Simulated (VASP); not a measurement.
# Geometry relaxation of Ga$_{2}$PN (part 2 of 4)

The same run, continued: Ga$_{2}$PN (4 atoms in the cell); Kohn-Sham DFT of a periodic cell, PBEsol, VASP PAW PBE potentials, recommended, no spin polarisation (VASP 6.6.1); cutoff 200 eV, 8×8×8 k-mesh, Gaussian smearing of 0.02 eV. 

Geometry of the input (Å; fractional positions):
```
0.0000  -2.4897  -2.4897
-2.4897  0.0000  -2.4897
2.4897  2.4897  -4.9793
Ga 0.5000  0.5000  0.5000
Ga 0.0000  0.0000  0.0000
N  0.8750  0.8750  0.3750
P  0.3750  0.3750  0.8750
```

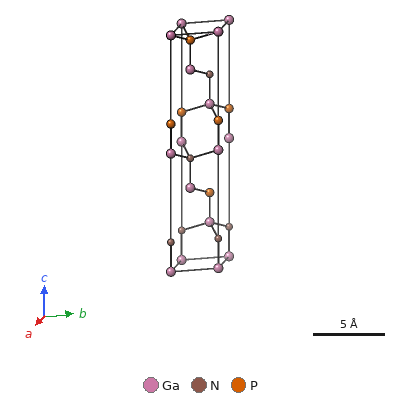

**Figure 1.** The input geometry (ball-and-stick view of the cell 3 times as large as that of the calculation, set on its symmetry axes, seen slightly off an axis).

OSZICAR, continued
```
DAV:   1    -0.237523373052E+02   -0.13915E-05   -0.90540E-05  3578   0.749E-02    0.634E-03
DAV:   2    -0.237523368326E+02    0.47256E-06   -0.32330E-06  2866   0.271E-02
  20 F= -.23752337E+02 E0= -.23752244E+02  d E =-.191442E-03
       N       E                     dE             d eps       ncg     rms          rms(c)
DAV:   1    -0.237523381603E+02   -0.85508E-06   -0.36561E-04  3560   0.147E-01    0.126E-02
DAV:   2    -0.237523361702E+02    0.19900E-05   -0.14018E-05  4046   0.528E-02    0.705E-03
DAV:   3    -0.237523349358E+02    0.12344E-05   -0.15975E-06  2122   0.183E-02    0.158E-03
DAV:   4    -0.237523349626E+02   -0.26807E-07   -0.82319E-07  1598   0.886E-03
  21 F= -.23752335E+02 E0= -.23752242E+02  d E =-.189572E-03
       N       E                     dE             d eps       ncg     rms          rms(c)
DAV:   1    -0.237523379513E+02   -0.30155E-05   -0.16875E-04  3506   0.101E-01    0.817E-03
DAV:   2    -0.237523370224E+02    0.92889E-06   -0.62798E-06  3434   0.365E-02
  22 F= -.23752337E+02 E0= -.23752244E+02  d E =-.191632E-03
       N       E                     dE             d eps       ncg     rms          rms(c)
DAV:   1    -0.237523986292E+02   -0.60678E-04   -0.31095E-03  3754   0.765E-01    0.534E-02
DAV:   2    -0.237523539350E+02    0.44694E-04   -0.24105E-04  3762   0.289E-01    0.241E-02
DAV:   3    -0.237523392972E+02    0.14638E-04   -0.27906E-05  4574   0.102E-01    0.599E-03
DAV:   4    -0.237523382625E+02    0.10347E-05   -0.78402E-06  3076   0.254E-02    0.376E-03
DAV:   5    -0.237523381862E+02    0.76301E-07   -0.14381E-07  1616   0.429E-03
  23 F= -.23752338E+02 E0= -.23752245E+02  d E =-.116379E-05
       N       E                     dE             d eps       ncg     rms          rms(c)
DAV:   1    -0.237523553509E+02   -0.17088E-04   -0.57961E-04  3720   0.328E-01    0.232E-02
DAV:   2    -0.237523465961E+02    0.87548E-05   -0.45060E-05  3792   0.124E-01    0.105E-02
DAV:   3    -0.237523436813E+02    0.29148E-05   -0.47498E-06  3424   0.435E-02    0.258E-03
DAV:   4    -0.237523434605E+02    0.22079E-06   -0.18293E-06  2288   0.128E-02
  24 F= -.23752343E+02 E0= -.23752250E+02  d E =-.643808E-05
       N       E                     dE             d eps       ncg     rms          rms(c)
DAV:   1    -0.237523577495E+02   -0.14068E-04   -0.13386E-03  2920   0.264E-01    0.246E-02
DAV:   2    -0.237523528502E+02    0.48993E-05   -0.61493E-05  3528   0.987E-02    0.126E-02
DAV:   3    -0.237523494161E+02    0.34341E-05   -0.72084E-06  3244   0.326E-02    0.560E-03
DAV:   4    -0.237523490267E+02    0.38942E-06   -0.15772E-06  2270   0.144E-02
  25 F= -.23752349E+02 E0= -.23752256E+02  d E =-.556615E-05
```

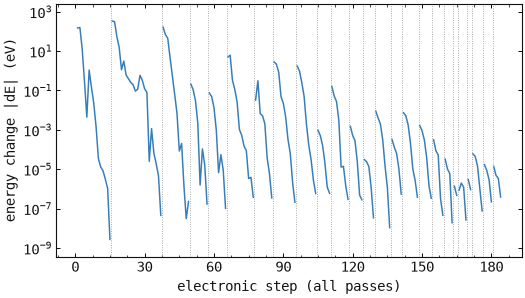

**Figure 2.** Convergence of the self-consistent field: energy change |dE| against the electronic step. Each stretch between dotted lines is the SCF of one geometry step of a relaxation. The 25 ionic steps take 2 to 22 electronic steps each. The density is held fixed in the first few steps, and dE rises again when its update begins.

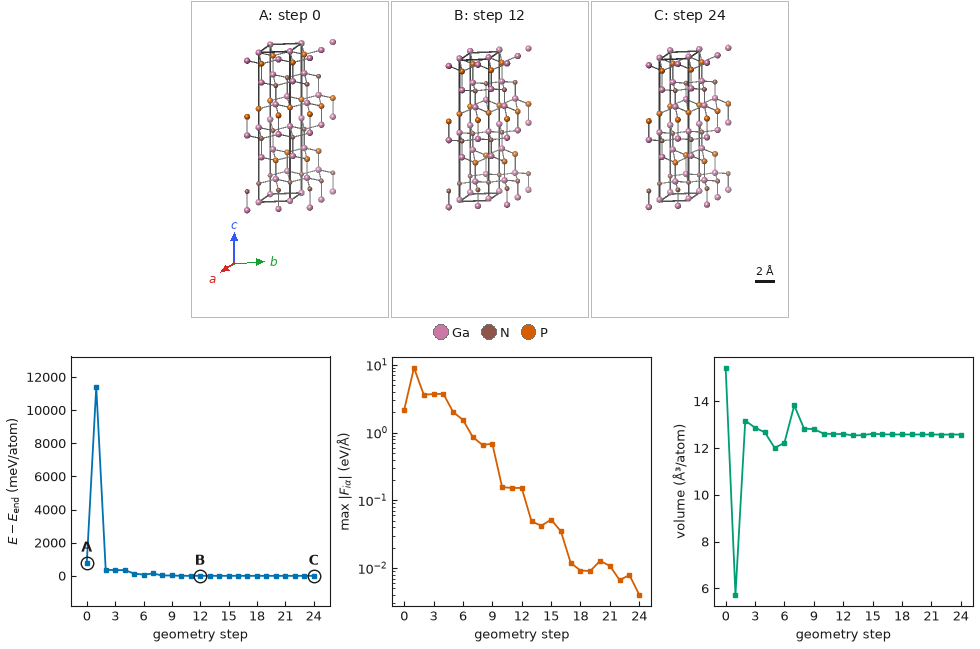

**Figure 3.** Frames of the relaxation (ball-and-stick view of the cell 3 times as large as that of the calculation, set on its symmetry axes, repeated 2 × 2 × 1, seen slightly off an axis) above the curves, on which the letters mark them (steps are counted from 0).

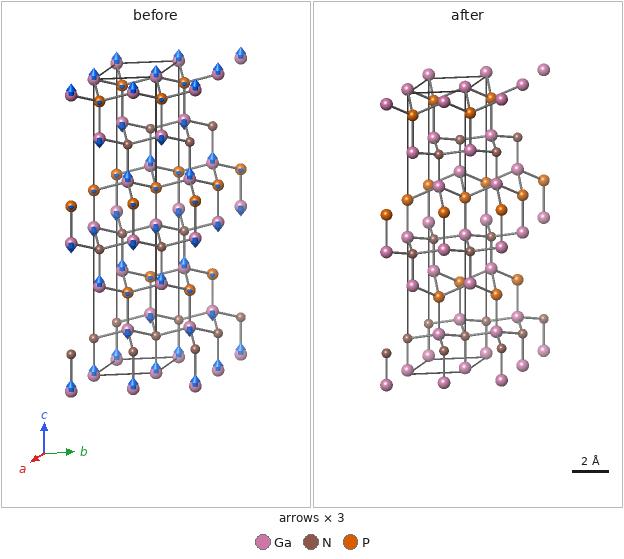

**Figure 4.** Before (left) and after (right) the relaxation, at one scale (ball-and-stick view of the cell 3 times as large as that of the calculation, set on its symmetry axes, repeated 2 × 2 × 1, seen slightly off an axis). The blue arrows give the displacements (without the part carried along by the change of the cell), magnified 3 times. The largest move relative to the cell is that of Ga2, 0.23 Å. By element the largest moves are Ga 0.23 Å, P 0.07 Å, N 0.04 Å. The drawn cell changes as follows: a = b 3.521 → 3.264 Å (−7.3 %), c 17.249 → 16.362 Å (−5.1 %); the volume changes by −18.5 %. Among the contacts that change: Ga2–N3 2.156 → 1.857 Å, Ga1–N3 2.156 → 1.936 Å, Ga2–P4 2.156 → 2.127 Å, Ga1–P4 2.156 → 2.167 Å. Among the angles that change: Ga2–P4–Ga2 109.5° → 100.2°, P4–Ga2–P4 109.5° → 100.2°, Ga1–P4–Ga2 109.5° → 117.6°. The space group stays R3m (No. 160). After 24 geometry steps the energy has fallen by 793 meV per atom. Largest force component: 2.2 eV/Å at the start, 0.004 eV/Å at the end. (Atoms are counted from 1 in the order of the input.)

Parts of OUTCAR
```
PREC = Accurate
   ENCUT = 200
   EDIFF = 1E-6
   ISMEAR = 0
   LREAL = False
   LASPH = True
   NELM = 60
   ISIF = 3
   GGA = PS
   IBRION = 2
   NSW = 60
   EDIFFG = -0.01

 ion  position               nearest neighbor table
   1  0.500  0.500  0.500-   3 2.16   4 2.16   3 2.16   3 2.16
   2  0.000  0.000  0.000-   3 2.16   4 2.16   4 2.16   4 2.16
   3  0.875  0.875  0.375-   1 2.16   1 2.16   1 2.16   2 2.16
   4  0.375  0.375  0.875-   2 2.16   2 2.16   1 2.16   2 2.16

  LATTYP: Found a trigonal (rhomboedric) cell.
 ALAT       =     6.0983881823
 COS(alpha) =     0.8333333333

  Lattice vectors:

 A1 = (   2.4896565500,   4.9793131000,  -2.4896565500)
 A2 = (   4.9793131000,   2.4896565500,  -2.4896565500)
 A3 = (   2.4896565500,   2.4896565500,  -4.9793131000)

Analysis of symmetry for initial positions (statically):
=====================================================================
 Subroutine PRICEL returns:
 Original cell was already a primitive cell.

 Routine SETGRP: Setting up the symmetry group for a
 trigonal (rhombohedral) supercell.

 Subroutine GETGRP returns: Found  6 space group operations
 (whereof  6 operations were pure point group operations)
 out of a pool of 12 trial point group operations.

The static configuration has the point symmetry C_3v.

Analysis of symmetry for dynamics (positions and initial velocities):
=====================================================================
 Subroutine PRICEL returns:
 Original cell was already a primitive cell.

 Routine SETGRP: Setting up the symmetry group for a
 trigonal (rhombohedral) supercell.

 Subroutine GETGRP returns: Found  6 space group operations
 (whereof  6 operations were pure point group operations)
 out of a pool of 12 trial point group operations.

The dynamic configuration has the point symmetry C_3v.

 Subroutine INISYM returns: Found  6 space group operations
 (whereof  6 operations are pure point group operations),
 and found     1 'primitive' translations

----------------------------------------------------------------------------------------

                                     Primitive cell

  volume of cell :      61.7274

  direct lattice vectors                    reciprocal lattice vectors
     0.000000000 -2.489656550 -2.489656550     0.100415457 -0.301246371 -0.100415457
    -2.489656550  0.000000000 -2.489656550    -0.301246371  0.100415457 -0.100415457
     2.489656550  2.489656550 -4.979313100     0.100415457  0.100415457 -0.100415457

  length of vectors
     3.520906059  3.520906059  6.098388182     0.333040394  0.333040394  0.173924673

  position of ions in fractional coordinates (direct lattice)
     0.500000000  0.500000000  0.500000000
     0.000000000  0.000000000  0.000000000
     0.875000000  0.875000000  0.375000000
     0.375000000  0.375000000  0.875000000

  ion indices of the primitive-cell ions
   primitive index   ion index
                 1           1
                 2           2
                 3           3
                 4           4

----------------------------------------------------------------------------------------

 KPOINTS: Automatic mesh

Automatic generation of k-mesh.
 Grid dimensions read from file:
 generate k-points for:    8    8    8

 Generating k-lattice:

  Cartesian coordinates                     Fractional coordinates (reciprocal lattice)
     0.012551932 -0.037655796 -0.012551932     0.125000000  0.000000000 -0.000000000
    -0.037655796  0.012551932 -0.012551932     0.000000000  0.125000000 -0.000000000
     0.012551932  0.012551932 -0.012551932     0.000000000  0.000000000  0.125000000

  Length of vectors
     0.041630049  0.041630049  0.021740584

  Shift w.r.t. Gamma in fractional coordinates (k-lattice)
     0.000000000  0.000000000  0.000000000

 Subroutine IBZKPT returns following result:
 ===========================================

 Found     65 irreducible k-points:

 Following reciprocal coordinates:
            Coordinates               Weight
  0.000000  0.000000  0.000000      1.000000
  0.125000  0.000000  0.000000      6.000000
  0.250000  0.000000  0.000000      6.000000
  0.375000  0.000000  0.000000      6.000000
  0.500000  0.000000  0.000000      3.000000
  0.125000  0.125000 -0.000000      6.000000
  0.250000  0.125000  0.000000     12.000000
  0.375000  0.125000  0.000000     12.000000
  0.500000  0.125000  0.000000     12.000000
 -0.375000  0.125000  0.000000     12.000000
 -0.250000  0.125000  0.000000     12.000000
 -0.125000  0.125000  0.000000      6.000000
  0.250000  0.250000 -0.000000      6.000000
  0.375000  0.250000  0.000000     12.000000
  0.500000  0.250000  0.000000     12.000000
 -0.375000  0.250000 -0.000000     12.000000
 -0.250000  0.250000  0.000000      6.000000
  0.375000  0.375000  0.000000      6.000000
  0.500000  0.375000  0.000000     12.000000
 -0.375000  0.375000  0.000000      6.000000
  0.500000  0.500000 -0.000000      3.000000
  0.000000  0.000000  0.125000      2.000000
  0.250000  0.000000  0.125000      6.000000
  0.375000  0.000000  0.125000      6.000000
 [... further k-points ...]
   k-points           NKPTS =     65   k-points in BZ     NKDIM =     65   number of bands    NBANDS=     22
   number of dos      NEDOS =    301   number of ions     NIONS =      4
   total plane-waves  NPLWV =   7168
   dimension x,y,z NGX =    16 NGY =   16 NGZ =   28
   dimension x,y,z NGXF=    32 NGYF=   32 NGZF=   56
   ions per type =               2   1   1
   NGX,Y,Z   is equivalent  to a cutoff of   7.55,  7.55,  7.63 a.u.
   NGXF,Y,Z  is equivalent  to a cutoff of  15.11, 15.11, 15.27 a.u.
 SYSTEM =  unknown system
   PREC   = accura    normal or accurate (medium, high low for compatibility)
   ISTART =      0    job   : 0-new  1-cont  2-samecut
   ICHARG =      2    charge: 1-file 2-atom 10-const
   ISPIN  =      1    spin polarized calculation?
   LNONCOLLINEAR =      F non collinear calculations
   LSORBIT =      F    spin-orbit coupling
   LASPH  =      T    aspherical Exc in radial PAW
   ENCUT  =  200.0 eV  14.70 Ry    3.83 a.u.   4.06  4.06  7.03*2*pi/ulx,y,z
   NELM   =     60;   NELMIN=  2; NELMDL= -5     # of ELM steps
   EDIFF  = 0.1E-05   stopping-criterion for ELM
   LREAL  =      F    real-space projection
   EDIFFG = -.1E-01   stopping-criterion for IOM
   NSW    =     60    number of steps for IOM
   IBRION =      2    ionic relax: 0-MD 1-quasi-New 2-CG
   NFREE  =      1    steps in history (QN), initial steepest desc. (CG)
   ISIF   =      3    stress and relaxation
   ISYM   =      2    0-nonsym 1-usesym 2-fastsym
   POTIM  = 0.5000    time-step for ionic-motion
   TEBEG  =    0.0;   TEEND  =   0.0 temperature during run
   PSTRESS=    0.0 pullay stress
   NELECT =      36.0000    total number of electrons
   NUPDOWN=      -1.0000    fix difference up-down
   EMIN   =  10.00;   EMAX   =-10.00  energy-range for DOS
   EFERMI =   0.00;   METHOD = LEGACY
   ISMEAR =     0;   SIGMA  =   0.02  broadening in eV -4-tet -1-fermi 0-gaus
   EFERMI_NEDOS =   21; number of points for ismear=-14 and -15
   IALGO  =     38    algorithm
   IMIX   =      4    mixing-type and parameters
     AMIX     =   0.40;   BMIX     =  1.00
     AMIX_MAG =   1.60;   BMIX_MAG =  1.00
  volume/ion in A,a.u.               =      15.43       104.14
  Fermi-wavevector in a.u.,A,eV,Ry     =   1.367780  2.584729 25.454078  1.870822
  Thomas-Fermi vector in A             =   2.493802
   LORBIT       =      0    0 simple, 1 ext, 2 COOP (PROOUT), +10 PAW based schemes
   GGA     = PS    functional components
   LHFCALC =     F    Hartree Fock is set to
   AEXX    =    0.0000 exact exchange contribution
   IVDW    =     0    specifies the selected vdW correction
   LEPSILON=     F    determine dielectric tensor
   LRPA    =     F    only Hartree local field effects (RPA)
 conjugate gradient relaxation of ions
 non-spin polarized calculation
 Gauss-broadening in eV      SIGMA  =   0.02
  energy-cutoff  :      200.00
  volume of cell :       61.73
 maximum number of plane-waves:       403
   NGX =  9   NGY =  9   NGZ = 15

--------------------------------------- Ionic step        1  -------------------------------------------

 number of electron      36.0000031 magnetization

 Free energy of the ion-electron system (eV)
  ---------------------------------------------------
  ext. energy  EPLUGINS =         0.00000000
  ---------------------------------------------------
  free energy    TOTEN  =       -20.57967616 eV

  energy without entropy =      -20.57962529  energy(sigma->0) =      -20.57965073

------------------------ aborting loop because EDIFF is reached ----------------------------------------

  FORCE on cell =-STRESS in cart. coord.  units (eV):
  Direction    XX          YY          ZZ          XY          YZ          ZX
  --------------------------------------------------------------------------------------
  -------------------------------------------------------------------------------------
  Total      -23.3175912    -23.3175912    -23.3175912     -0.2266872      0.2266872      0.2266872
  in kB     -605.2237400   -605.2237400   -605.2237400     -5.8838176      5.8838176      5.8838176
  external PRESSURE =    -605.2237400 kB  Pullay stress =       0.0000000 kB

 VOLUME and BASIS-vectors are now :
 -----------------------------------------------------------------------------
  energy-cutoff  :      200.00
  volume of cell :       61.73
      direct lattice vectors                 reciprocal lattice vectors
     0.000000000 -2.489656550 -2.489656550     0.100415457 -0.301246371 -0.100415457
    -2.489656550  0.000000000 -2.489656550    -0.301246371  0.100415457 -0.100415457
     2.489656550  2.489656550 -4.979313100     0.100415457  0.100415457 -0.100415457

 POSITION                                       TOTAL-FORCE (eV/Angst)
 -----------------------------------------------------------------------------------
      0.00000      0.00000     -4.97931        -2.169471     -2.169471      2.169471
      0.00000      0.00000      0.00000         2.045795      2.045795     -2.045795
     -1.24483     -1.24483     -6.22414        -0.073299     -0.073299      0.073299
      1.24483      1.24483     -6.22414         0.196975      0.196975     -0.196975
 -----------------------------------------------------------------------------------
    total drift:                                0.000117      0.000117     -0.000068

  FREE ENERGIE OF THE ION-ELECTRON SYSTEM (eV)
  ---------------------------------------------------
  free  energy   TOTEN  =       -20.5796761637 eV

  energy  without entropy=      -20.5796252933  energy(sigma->0) =      -20.57965073

--------------------------------------- Ionic step        2  -------------------------------------------

 number of electron      35.9999996 magnetization

 E-fermi :  23.8167     XC(G=0): -16.7061

 val. band max:       23.7961714379   @ k =  -0.1250   0.0000   0.2500
 cond. band min:      23.8267230810   @ k =   0.3750   0.3750   0.0000
 fundamental gap:      0.0305516431
 Fermi energy:        23.8167406678
```

(Continued in part 3 of 4.)

The PBEsol cell relaxation behind this (4 atoms in its input) took 2.7 min of wall time on one MPI rank of AMD EPYC 9R45 (Zen 5). Launch command: `mpirun -np 1 vasp_std > vasp.out`. The host was shared with other jobs.

Follow-up:

A setting needs another look in the VASP run above. ENCUT = 200 eV lies below the default cutoff (ENMAX) of the N potential. An incomplete basis shows most in the stress, where it acts as a false pressure (Pulay stress), and so also in a relaxed cell. The usual choice for stresses is about 1.3 times the largest ENMAX.

The run was repeated with this line in the INCAR, and nothing else changed:

```
ENCUT = 520
```

|  | first run | second run |
| --- | --- | --- |
| relaxed volume per atom (Å³) | 12.58 | 15.55 |
| relaxed length of the first cell vector (Å) | 3.264 | 3.510 |
| relaxed length of the third cell vector (Å) | 5.770 | 6.172 |

With the change the relaxed volume per atom grows by 2.97 Å³ (24 %). As far as this setting goes, the second run's values are the better ones. The other settings and the input cell are as before, and weren't tested. The table's cell vectors are those of the input file, which needn't be the axes named or drawn above.

Both runs used VASP 6.6.1, the later one in a build with local bug fixes that don't change this comparison. The second took 6.9 min on one core of an Intel Xeon Platinum 8259CL, on a shared host.
